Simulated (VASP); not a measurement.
## Geometry relaxation, with input and output: Ga4As3N (part 2 of 6)

Ga4As3N (Cm, 8 atoms in the cell); Kohn-Sham DFT of a periodic cell, PBEsol, VASP PAW PBE potentials, recommended, no spin polarisation (VASP 6.6.1); cutoff 200 eV, 7×7×4 k-mesh, Gaussian smearing of 0.02 eV. 

Geometry of the input (Å; fractional positions):
```
0.0000  -2.7197  -2.7197
2.7197  5.4394  -2.7197
5.4394  -2.7197  2.7197
Ga 0.7500  0.5000  0.2500
Ga 0.5000  0.0000  0.5000
Ga 0.2500  0.5000  0.7500
Ga 0.0000  0.0000  0.0000
N  0.9375  0.8750  0.3125
As 0.6875  0.3750  0.5625
As 0.4375  0.8750  0.8125
As 0.1875  0.3750  0.0625
```

OSZICAR, continued
```
DAV:   3    -0.418139136693E+02    0.62245E-04   -0.64669E-04  7206   0.218E-01    0.234E-02
DAV:   4    -0.418139019715E+02    0.11698E-04   -0.86283E-05  6296   0.156E-01    0.753E-03
DAV:   5    -0.418139021993E+02   -0.22781E-06   -0.22402E-05  6090   0.752E-02    0.316E-03
DAV:   6    -0.418139026379E+02   -0.43864E-06   -0.71261E-06  4775   0.271E-02
  15 F= -.41813903E+02 E0= -.41813765E+02  d E =-.554663E-02
       N       E                     dE             d eps       ncg     rms          rms(c)
DAV:   1    -0.418176583762E+02   -0.37562E-02   -0.10640E+00  5555   0.629E+00    0.405E-01
DAV:   2    -0.418186816106E+02   -0.10232E-02   -0.51198E-02  6192   0.218E+00    0.171E-01
DAV:   3    -0.418182967302E+02    0.38488E-03   -0.50454E-03  7214   0.450E-01    0.690E-02
DAV:   4    -0.418181764262E+02    0.12030E-03   -0.44008E-04  6832   0.310E-01    0.213E-02
DAV:   5    -0.418181703236E+02    0.61026E-05   -0.12581E-04  6658   0.166E-01    0.823E-03
DAV:   6    -0.418181703606E+02   -0.37071E-07   -0.25775E-05  6421   0.746E-02    0.536E-03
DAV:   7    -0.418181702814E+02    0.79272E-07   -0.78080E-06  5364   0.401E-02
  16 F= -.41818170E+02 E0= -.41818033E+02  d E =-.426764E-02
       N       E                     dE             d eps       ncg     rms          rms(c)
DAV:   1    -0.418189578103E+02   -0.78745E-03   -0.47956E-01  5566   0.420E+00    0.272E-01
DAV:   2    -0.418193765431E+02   -0.41873E-03   -0.22515E-02  6224   0.144E+00    0.116E-01
DAV:   3    -0.418191914987E+02    0.18504E-03   -0.22168E-03  7217   0.296E-01    0.458E-02
DAV:   4    -0.418191381316E+02    0.53367E-04   -0.19826E-04  6776   0.204E-01    0.141E-02
DAV:   5    -0.418191353102E+02    0.28214E-05   -0.55782E-05  6493   0.111E-01    0.548E-03
DAV:   6    -0.418191352885E+02    0.21737E-07   -0.11407E-05  5557   0.494E-02    0.361E-03
DAV:   7    -0.418191352290E+02    0.59526E-07   -0.35085E-06  4427   0.271E-02
  17 F= -.41819135E+02 E0= -.41818999E+02  d E =-.523259E-02
       N       E                     dE             d eps       ncg     rms          rms(c)
DAV:   1    -0.418216416657E+02   -0.25064E-02   -0.84557E-01  5286   0.510E+00    0.285E-01
DAV:   2    -0.418229964411E+02   -0.13548E-02   -0.30831E-02  6792   0.154E+00    0.126E-01
DAV:   3    -0.418228239317E+02    0.17251E-03   -0.25275E-03  7036   0.424E-01    0.518E-02
DAV:   4    -0.418227685441E+02    0.55388E-04   -0.31860E-04  6925   0.327E-01    0.120E-02
DAV:   5    -0.418227720121E+02   -0.34680E-05   -0.91652E-05  5652   0.137E-01    0.717E-03
DAV:   6    -0.418227726410E+02   -0.62884E-06   -0.21699E-05  6240   0.438E-02    0.416E-03
DAV:   7    -0.418227727051E+02   -0.64168E-07   -0.27003E-06  4033   0.273E-02
  18 F= -.41822773E+02 E0= -.41822637E+02  d E =-.363748E-02
       N       E                     dE             d eps       ncg     rms          rms(c)
DAV:   1    -0.418232148495E+02   -0.44221E-03   -0.73270E-01  5283   0.476E+00    0.266E-01
DAV:   2    -0.418243755724E+02   -0.11607E-02   -0.26636E-02  6790   0.143E+00    0.117E-01
DAV:   3    -0.418242249948E+02    0.15058E-03   -0.21931E-03  7088   0.389E-01    0.480E-02
DAV:   4    -0.418241767332E+02    0.48262E-04   -0.26778E-04  7021   0.293E-01    0.111E-02
DAV:   5    -0.418241796747E+02   -0.29415E-05   -0.77322E-05  5639   0.126E-01    0.668E-03
DAV:   6    -0.418241801015E+02   -0.42686E-06   -0.17424E-05  5829   0.415E-02    0.379E-03
DAV:   7    -0.418241801841E+02   -0.82578E-07   -0.25155E-06  4052   0.254E-02
  19 F= -.41824180E+02 E0= -.41824046E+02  d E =-.504496E-02
       N       E                     dE             d eps       ncg     rms          rms(c)
DAV:   1    -0.418241911300E+02   -0.11028E-04   -0.31509E-02  5322   0.992E-01    0.551E-02
DAV:   2    -0.418242402559E+02   -0.49126E-04   -0.11365E-03  6650   0.296E-01    0.239E-02
DAV:   3    -0.418242347353E+02    0.55206E-05   -0.99256E-05  7039   0.824E-02    0.998E-03
DAV:   4    -0.418242329871E+02    0.17482E-05   -0.11887E-05  6757   0.638E-02    0.236E-03
DAV:   5    -0.418242331803E+02   -0.19319E-06   -0.34764E-06  4468   0.272E-02
  20 F= -.41824233E+02 E0= -.41824100E+02  d E =-.509795E-02
       N       E                     dE             d eps       ncg     rms          rms(c)
DAV:   1    -0.418257471435E+02   -0.15142E-02   -0.54433E-01  5869   0.452E+00    0.302E-01
DAV:   2    -0.418260098222E+02   -0.26268E-03   -0.26344E-02  6472   0.162E+00    0.127E-01
DAV:   3    -0.418257880467E+02    0.22178E-03   -0.26534E-03  7610   0.344E-01    0.484E-02
DAV:   4    -0.418257176410E+02    0.70406E-04   -0.20795E-04  6612   0.173E-01    0.134E-02
DAV:   5    -0.418257145049E+02    0.31361E-05   -0.54666E-05  6160   0.955E-02    0.685E-03
DAV:   6    -0.418257145292E+02   -0.24271E-07   -0.11731E-05  5651   0.450E-02    0.484E-03
DAV:   7    -0.418257144130E+02    0.11617E-06   -0.25352E-06  4103   0.232E-02
  21 F= -.41825714E+02 E0= -.41825590E+02  d E =-.148123E-02
       N       E                     dE             d eps       ncg     rms          rms(c)
DAV:   1    -0.418257840469E+02   -0.69518E-04   -0.23432E-02  5884   0.928E-01    0.627E-02
DAV:   2    -0.418257907314E+02   -0.66845E-05   -0.10712E-03  6468   0.326E-01    0.267E-02
DAV:   3    -0.418257793957E+02    0.11336E-04   -0.10971E-04  7476   0.758E-02    0.981E-03
DAV:   4    -0.418257764204E+02    0.29753E-05   -0.11332E-05  6104   0.454E-02    0.287E-03
DAV:   5    -0.418257761640E+02    0.25640E-06   -0.25320E-06  4047   0.237E-02
  22 F= -.41825776E+02 E0= -.41825654E+02  d E =-.154298E-02
       N       E                     dE             d eps       ncg     rms          rms(c)
DAV:   1    -0.418265952340E+02   -0.81881E-03   -0.14998E-01  6632   0.243E+00    0.181E-01
DAV:   2    -0.418264731381E+02    0.12210E-03   -0.71746E-03  6520   0.850E-01    0.771E-02
DAV:   3    -0.418263689329E+02    0.10421E-03   -0.76179E-04  7268   0.192E-01    0.269E-02
DAV:   4    -0.418263499973E+02    0.18936E-04   -0.90113E-05  6544   0.101E-01    0.617E-03
DAV:   5    -0.418263501397E+02   -0.14236E-06   -0.16382E-05  5810   0.554E-02    0.300E-03
DAV:   6    -0.418263502293E+02   -0.89609E-07   -0.31293E-06  4449   0.256E-02
  23 F= -.41826350E+02 E0= -.41826227E+02  d E =-.574065E-03
       N       E                     dE             d eps       ncg     rms          rms(c)
DAV:   1    -0.418263689775E+02   -0.18838E-04   -0.24791E-03  6664   0.313E-01    0.239E-02
DAV:   2    -0.418263669932E+02    0.19842E-05   -0.12014E-04  6584   0.110E-01    0.100E-02
DAV:   3    -0.418263653764E+02    0.16168E-05   -0.12550E-05  6180   0.268E-02    0.358E-03
DAV:   4    -0.418263652231E+02    0.15329E-06   -0.18240E-06  3862   0.219E-02
  24 F= -.41826365E+02 E0= -.41826242E+02  d E =-.589059E-03
       N       E                     dE             d eps       ncg     rms          rms(c)
DAV:   1    -0.418267721925E+02   -0.40682E-03   -0.49625E-02  5813   0.144E+00    0.122E-01
DAV:   2    -0.418266903166E+02    0.81876E-04   -0.29362E-03  6272   0.558E-01    0.568E-02
DAV:   3    -0.418266257942E+02    0.64522E-04   -0.34364E-04  7878   0.144E-01    0.191E-02
DAV:   4    -0.418266172936E+02    0.85006E-05   -0.45693E-05  6384   0.855E-02    0.536E-03
DAV:   5    -0.418266169163E+02    0.37732E-06   -0.97075E-06  5720   0.521E-02
  25 F= -.41826617E+02 E0= -.41826490E+02  d E =-.251693E-03
       N       E                     dE             d eps       ncg     rms          rms(c)
DAV:   1    -0.418266253580E+02   -0.80644E-05   -0.49038E-04  5836   0.146E-01    0.130E-02
DAV:   2    -0.418266244702E+02    0.88775E-06   -0.29745E-05  6292   0.562E-02    0.588E-03
DAV:   3    -0.418266235579E+02    0.91232E-06   -0.28846E-06  4347   0.143E-02
  26 F= -.41826624E+02 E0= -.41826496E+02  d E =-.258335E-03
       N       E                     dE             d eps       ncg     rms          rms(c)
DAV:   1    -0.418266332839E+02   -0.88137E-05   -0.19367E-03  5827   0.286E-01    0.242E-02
DAV:   2    -0.418266298914E+02    0.33926E-05   -0.11133E-04  6322   0.110E-01    0.114E-02
DAV:   3    -0.418266270007E+02    0.28907E-05   -0.13120E-05  7306   0.335E-02    0.375E-03
DAV:   4    -0.418266265833E+02    0.41743E-06   -0.22524E-06  3720   0.235E-02
  27 F= -.41826627E+02 E0= -.41826498E+02  d E =-.261360E-03
       N       E                     dE             d eps       ncg     rms          rms(c)
DAV:   1    -0.418267883799E+02   -0.16138E-03   -0.24998E-02  6000   0.111E+00    0.995E-02
DAV:   2    -0.418267261109E+02    0.62269E-04   -0.19444E-03  6316   0.464E-01    0.443E-02
DAV:   3    -0.418266891783E+02    0.36933E-04   -0.21163E-04  7413   0.103E-01    0.151E-02
DAV:   4    -0.418266841641E+02    0.50142E-05   -0.27363E-05  6792   0.528E-02    0.377E-03
DAV:   5    -0.418266841738E+02   -0.96989E-08   -0.42122E-06  4623   0.328E-02
  28 F= -.41826684E+02 E0= -.41826551E+02  d E =-.575906E-04
       N       E                     dE             d eps       ncg     rms          rms(c)
DAV:   1    -0.418266947869E+02   -0.10623E-04   -0.14759E-03  6008   0.269E-01    0.238E-02
DAV:   2    -0.418266912804E+02    0.35065E-05   -0.11666E-04  6316   0.113E-01    0.106E-02
DAV:   3    -0.418266889422E+02    0.23381E-05   -0.12625E-05  7032   0.262E-02    0.369E-03
DAV:   4    -0.418266884581E+02    0.48412E-06   -0.13882E-06  2948   0.165E-02
  29 F= -.41826688E+02 E0= -.41826556E+02  d E =-.618749E-04
       N       E                     dE             d eps       ncg     rms          rms(c)
DAV:   1    -0.418266887053E+02    0.23699E-06   -0.91205E-05  5962   0.673E-02    0.595E-03
DAV:   2    -0.418266885265E+02    0.17880E-06   -0.76721E-06  4862   0.297E-02
  30 F= -.41826689E+02 E0= -.41826556E+02  d E =-.619432E-04
       N       E                     dE             d eps       ncg     rms          rms(c)
DAV:   1    -0.418266885536E+02    0.15165E-06   -0.15953E-05  5859   0.298E-02    0.188E-03
DAV:   2    -0.418266885591E+02   -0.54788E-08   -0.11430E-06  2681   0.118E-02
  31 F= -.41826689E+02 E0= -.41826556E+02  d E =-.619758E-04
       N       E                     dE             d eps       ncg     rms          rms(c)
DAV:   1    -0.418267259895E+02   -0.37436E-04   -0.58253E-03  6322   0.409E-01    0.234E-02
DAV:   2    -0.418267312388E+02   -0.52494E-05   -0.17449E-04  6664   0.114E-01    0.115E-02
DAV:   3    -0.418267285806E+02    0.26582E-05   -0.16728E-05  7112   0.334E-02    0.419E-03
DAV:   4    -0.418267281544E+02    0.42629E-06   -0.24997E-06  4055   0.255E-02
  32 F= -.41826728E+02 E0= -.41826595E+02  d E =-.395953E-04
       N       E                     dE             d eps       ncg     rms          rms(c)
DAV:   1    -0.418267327133E+02   -0.41326E-05   -0.80998E-04  6330   0.154E-01    0.887E-03
DAV:   2    -0.418267335033E+02   -0.79007E-06   -0.25030E-05  6486   0.470E-02    0.434E-03
DAV:   3    -0.418267330680E+02    0.43532E-06   -0.23869E-06  3957   0.248E-02
  33 F= -.41826733E+02 E0= -.41826600E+02  d E =-.445089E-04
       N       E                     dE             d eps       ncg     rms          rms(c)
DAV:   1    -0.418267581655E+02   -0.24662E-04   -0.35975E-03  5580   0.373E-01    0.279E-02
DAV:   2    -0.418267587042E+02   -0.53866E-06   -0.19716E-04  6348   0.145E-01    0.125E-02
DAV:   3    -0.418267565520E+02    0.21522E-05   -0.22676E-05  7206   0.517E-02    0.473E-03
DAV:   4    -0.418267562142E+02    0.33780E-06   -0.37217E-06  4418   0.399E-02
  34 F= -.41826756E+02 E0= -.41826620E+02  d E =-.231462E-04
       N       E                     dE             d eps       ncg     rms          rms(c)
DAV:   1    -0.418267576572E+02   -0.11052E-05   -0.46464E-05  5705   0.456E-02    0.340E-03
DAV:   2    -0.418267577447E+02   -0.87502E-07   -0.33752E-06  4478   0.228E-02
  35 F= -.41826758E+02 E0= -.41826621E+02  d E =-.246767E-04
       N       E                     dE             d eps       ncg     rms          rms(c)
DAV:   1    -0.418267598414E+02   -0.21842E-05   -0.17382E-04  5634   0.850E-02    0.650E-03
DAV:   2    -0.418267599144E+02   -0.73069E-07   -0.10646E-05  6116   0.435E-02    0.323E-03
DAV:   3    -0.418267598035E+02    0.11093E-06   -0.15529E-06  3507   0.245E-02
  36 F= -.41826760E+02 E0= -.41826622E+02  d E =-.267355E-04
       N       E                     dE             d eps       ncg     rms          rms(c)
DAV:   1    -0.418267783787E+02   -0.18464E-04   -0.17733E-03  6066   0.292E-01    0.252E-02
DAV:   2    -0.418267748445E+02    0.35342E-05   -0.13068E-04  6376   0.123E-01    0.108E-02
DAV:   3    -0.418267724094E+02    0.24351E-05   -0.14242E-05  7257   0.278E-02    0.367E-03
DAV:   4    -0.418267718198E+02    0.58958E-06   -0.15404E-06  3456   0.156E-02
  37 F= -.41826772E+02 E0= -.41826633E+02  d E =-.120163E-04
```

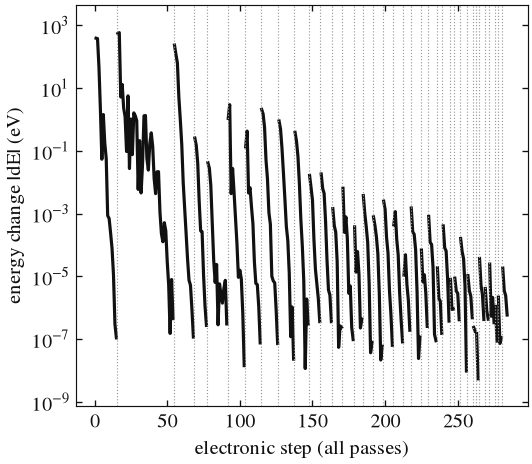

Convergence of the self-consistent field: energy change |dE| against the electronic step. Each stretch between dotted lines is the SCF of one geometry step of a relaxation. The 37 ionic steps take 2 to 39 electronic steps each. The density is held fixed in the first few steps, and dE rises again when its update begins.

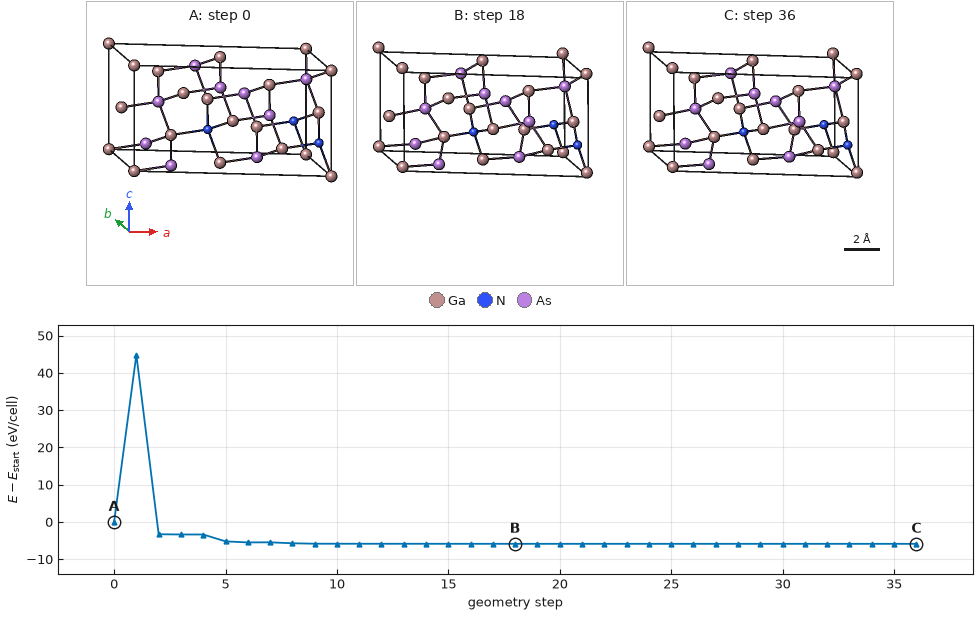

Frames of the relaxation (ball-and-stick view of the cell 2 times as large as that of the calculation, set on its symmetry axes, seen at an oblique angle) above the curves, on which the letters mark them (steps are counted from 0).

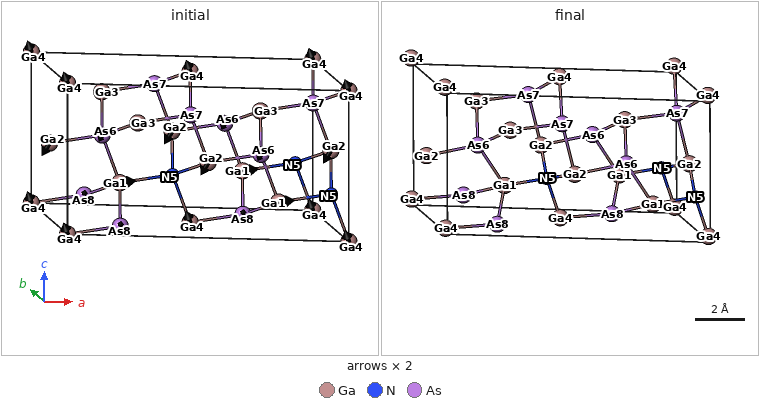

Before (left) and after (right) the relaxation, at one scale (ball-and-stick view of the cell 2 times as large as that of the calculation, set on its symmetry axes, seen at an oblique angle). The black arrows give the displacements (without the part carried along by the change of the cell), magnified 2 times. After 36 geometry steps the energy has fallen by 5.857 eV per cell of the calculation. Largest force component: 3.2 eV/Å at the start, 0.008 eV/Å at the end. The largest move relative to the cell is that of Ga1, 0.37 Å. By element the largest moves are Ga 0.37 Å, As 0.15 Å, N 0.06 Å. The volume changes by −18.3 %, with a 12.756 → 11.931 Å (−6.5 %), b 3.846 → 3.597 Å (−6.5 %), c 6.662 → 6.233 Å (−6.4 %), β 100.0° → 100.5°. Among the contacts that change: Ga1–N5 2.355 → 1.885 Å, Ga4–N5 2.355 → 1.922 Å, Ga2–N5 2.355 → 2.010 Å, Ga3–As8 2.355 → 2.252 Å. Among the angles that change: N5–Ga2–N5 109.5° → 126.9°, Ga2–N5–Ga2 109.5° → 126.9°, As6–Ga1–As8 109.5° → 95.4°. The space group stays Cm (No. 8). (Atoms are counted from 1 in the order of the input.)

Parts of OUTCAR
```
PREC = Accurate
   ENCUT = 200
   EDIFF = 1E-6
   ISMEAR = 0
   LREAL = False
   LASPH = True
   NELM = 60
   ISIF = 3
   GGA = PS
   IBRION = 2
   NSW = 60
   EDIFFG = -0.01

 ion  position               nearest neighbor table
   1  0.750  0.500  0.250-   6 2.36   8 2.36   8 2.36
   2  0.500  0.000  0.500-   6 2.36   7 2.36
   3  0.250  0.500  0.750-   6 2.36   7 2.36   8 2.36   6 2.36
   4  0.000  0.000  0.000-   7 2.36   8 2.36   7 2.36
   5  0.938  0.875  0.312-
   6  0.688  0.375  0.562-   1 2.36   2 2.36   3 2.36   3 2.36
   7  0.438  0.875  0.812-   2 2.36   3 2.36   4 2.36   4 2.36
   8  0.188  0.375  0.062-   1 2.36   3 2.36   4 2.36   1 2.36

  LATTYP: Found a base centered monoclinic cell.
 ALAT       =    12.7564929729
 B/A-ratio  =     0.3015113446
 C/A-ratio  =     0.5222329679
 COS(beta)  =    -0.1740776560

  Lattice vectors:

 A1 = (   2.7196934400,   2.7196934400,  -5.4393868800)
 A2 = (   2.7196934400,   5.4393868800,  -2.7196934400)
 A3 = (   5.4393868800,  -2.7196934400,   2.7196934400)

Analysis of symmetry for initial positions (statically):
=====================================================================
 Subroutine PRICEL returns:
 Original cell was already a primitive cell.

 Routine SETGRP: Setting up the symmetry group for a
 base centered monoclinic supercell.

 Subroutine GETGRP returns: Found  2 space group operations
 (whereof  2 operations were pure point group operations)
 out of a pool of  4 trial point group operations.

The static configuration has the point symmetry C_1h.

Analysis of symmetry for dynamics (positions and initial velocities):
=====================================================================
 Subroutine PRICEL returns:
 Original cell was already a primitive cell.

 Routine SETGRP: Setting up the symmetry group for a
 base centered monoclinic supercell.

 Subroutine GETGRP returns: Found  2 space group operations
 (whereof  2 operations were pure point group operations)
 out of a pool of  4 trial point group operations.

The dynamic configuration has the point symmetry C_1h.

 Subroutine INISYM returns: Found  2 space group operations
 (whereof  2 operations are pure point group operations),
 and found     1 'primitive' translations

----------------------------------------------------------------------------------------

                                     Primitive cell

  volume of cell :     160.9348

  direct lattice vectors                    reciprocal lattice vectors
     0.000000000 -2.719693440 -2.719693440     0.045961062 -0.137883187 -0.229805312
     2.719693440  5.439386880 -2.719693440     0.091922125  0.091922125 -0.091922125
     5.439386880 -2.719693440  2.719693440     0.137883187 -0.045961062  0.045961062

  length of vectors
     3.846227348  6.661861185  6.661861185     0.271909312  0.159213791  0.152435599

  position of ions in fractional coordinates (direct lattice)
     0.750000000  0.500000000  0.250000000
     0.500000000  0.000000000  0.500000000
     0.250000000  0.500000000  0.750000000
     0.000000000  0.000000000  0.000000000
     0.937500000  0.875000000  0.312500000
     0.687500000  0.375000000  0.562500000
     0.437500000  0.875000000  0.812500000
     0.187500000  0.375000000  0.062500000
```

(Continued in part 3 of 6.)

The PBEsol cell relaxation behind this (8 atoms in its input) took 20 min on 2 MPI ranks of AMD EPYC 7R13 (Zen 3). The command was `mpirun -np 2 vasp_std > vasp.out`. The host was shared with other jobs.

A closer look at the VASP input:

There is a fault in the input of the VASP run above. ENCUT = 200 eV lies below the default cutoff (ENMAX) of the N potential. An incomplete basis shows most in the stress, where it acts as a false pressure (Pulay stress), and so also in a relaxed cell. The usual choice for stresses is about 1.3 times the largest ENMAX.

So the calculation was run again with this line in the INCAR, and nothing else changed:

```
ENCUT = 520
```

|  | first run | second run |
| --- | --- | --- |
| relaxed volume per atom (Å³) | 16.44 | 19.42 |
| relaxed length of the first cell vector (Å) | 3.597 | 3.805 |
| relaxed length of the second cell vector (Å) | 6.231 | 6.568 |
| relaxed length of the third cell vector (Å) | 6.233 | 6.604 |

With the change the relaxed volume per atom grows by 2.98 Å³ (18 %). As far as this setting goes, the second run's values are the better ones. The other settings and the input cell are as before, and weren't tested.

Both runs used VASP 6.6.1, the later one in a build with local bug fixes that don't change this comparison. The second took 131 min on one core of an Intel Xeon Platinum 8375C, on a shared host.
